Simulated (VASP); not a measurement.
# Core levels calculation of TiN (part 4 of 4)

The same run, continued: TiN (Fm-3m, 16 atoms in the cell); Kohn-Sham DFT of a periodic cell, PBEsol, VASP PAW PBE potentials, recommended, spin-polarised (VASP 6.6.1); cutoff 300 eV, 6×6×6 k-mesh, methfessel-paxton of 0.1 eV, collinear spins. The structure derives from an entry of the Crystallography Open Database.

Geometry of the input (Å; fractional positions):
```
0.0000  4.2380  4.2380
4.2380  0.0000  4.2380
4.2380  4.2380  0.0000
Ti 0.0000  0.0000  0.0000
Ti -0.0000  0.0000  0.5000
Ti -0.0000  0.5000  0.0000
Ti 1.0000  0.5000  0.5000
Ti 0.5000  -0.0000  0.0000
Ti 0.5000  1.0000  0.5000
Ti 0.5000  0.5000  0.0000
Ti 0.5000  0.5000  0.5000
N  0.2500  0.2500  0.2500
N  0.2500  0.2500  0.7500
N  0.2500  0.7500  0.2500
N  0.2500  0.7500  0.7500
N  0.7500  0.2500  0.2500
N  0.7500  0.2500  0.7500
N  0.7500  0.7500  0.2500
N  0.7500  0.7500  0.7500
```

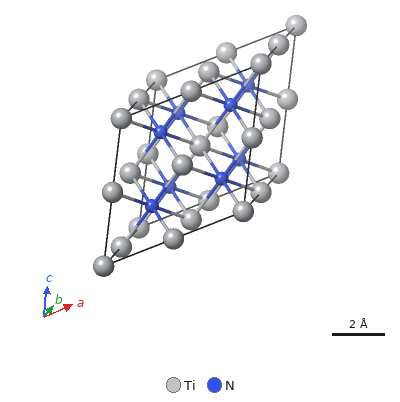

The structure (ball-and-stick view of the cell of the calculation, seen slightly off an axis).

## CONTCAR, continued
```
     0.7500000000000000    0.2500000000000000    0.7500000000000000
     0.7500000000000000    0.7500000000000000    0.2500000000000000
     0.7500000000000000    0.7500000000000000    0.7500000000000000

  0.00000000E+00  0.00000000E+00  0.00000000E+00
  0.00000000E+00  0.00000000E+00  0.00000000E+00
  0.00000000E+00  0.00000000E+00  0.00000000E+00
  0.00000000E+00  0.00000000E+00  0.00000000E+00
  0.00000000E+00  0.00000000E+00  0.00000000E+00
  0.00000000E+00  0.00000000E+00  0.00000000E+00
  0.00000000E+00  0.00000000E+00  0.00000000E+00
  0.00000000E+00  0.00000000E+00  0.00000000E+00
  0.00000000E+00  0.00000000E+00  0.00000000E+00
  0.00000000E+00  0.00000000E+00  0.00000000E+00
  0.00000000E+00  0.00000000E+00  0.00000000E+00
  0.00000000E+00  0.00000000E+00  0.00000000E+00
  0.00000000E+00  0.00000000E+00  0.00000000E+00
  0.00000000E+00  0.00000000E+00  0.00000000E+00
  0.00000000E+00  0.00000000E+00  0.00000000E+00
  0.00000000E+00  0.00000000E+00  0.00000000E+00
```

## Summary

- outcome: converged
- space group (tolerance 0.01 Å): Fm-3m (225)
- electrons treated: 137
- free energy: −421.4148 eV
- Fermi energy of the self-consistent step: 11.204 eV
- gap on the k-point mesh: none (metallic)
- net moment of the cell: 0.00 μB
- pressure: −32.79 GPa
- largest force (length of the vector): 0.170 eV/Å
- hardware: 4 threads of Intel Xeon (Sapphire Rapids), 64 GiB of memory available, shared host
- wall time: 2.2 min (CPU time 7.6 min)
- peak memory: 0.33 GiB

## Notes

The cell is under a tension of 33 GPa at this level, so it is not at its volume of zero pressure.

Checking the settings:

There is a fault in the input of the VASP run above. ENCUT = 300 eV lies below the default cutoff (ENMAX) of the N potential. An incomplete basis shows most in the stress, where it acts as a false pressure (Pulay stress), and so also in a relaxed cell. The usual choice for stresses is about 1.3 times the largest ENMAX.

So the calculation was run again with this line in the INCAR, and nothing else changed:

```
ENCUT = 520
```

|  | first run | second run |
| --- | --- | --- |
| pressure (GPa) | -32.79 | -8.51 |
| size of the cell's net moment (μB) | 0.00 | 0.82 |
| largest force on an atom (eV/Å) | 0.170 | 0.244 |

With the change the pressure rises by 24.28 GPa and the net moment rises by 0.82 μB. The two runs also end with different moments, so these changes may include one of magnetic state. The first pressure is no guide to how far the cell lies from equilibrium.

Both runs used VASP 6.6.1, the later one in a build with local bug fixes that don't change this comparison. The second took 36 min on one core of an Intel Xeon Platinum 8259CL, on a shared host.

Launch command:

```sh
cat potpaw_PBE.64/Ti_sv/POTCAR potpaw_PBE.64/Ti_sv/POTCAR potpaw_PBE.64/N/POTCAR > POTCAR
mpirun -np 4 vasp_std > vasp.out
```
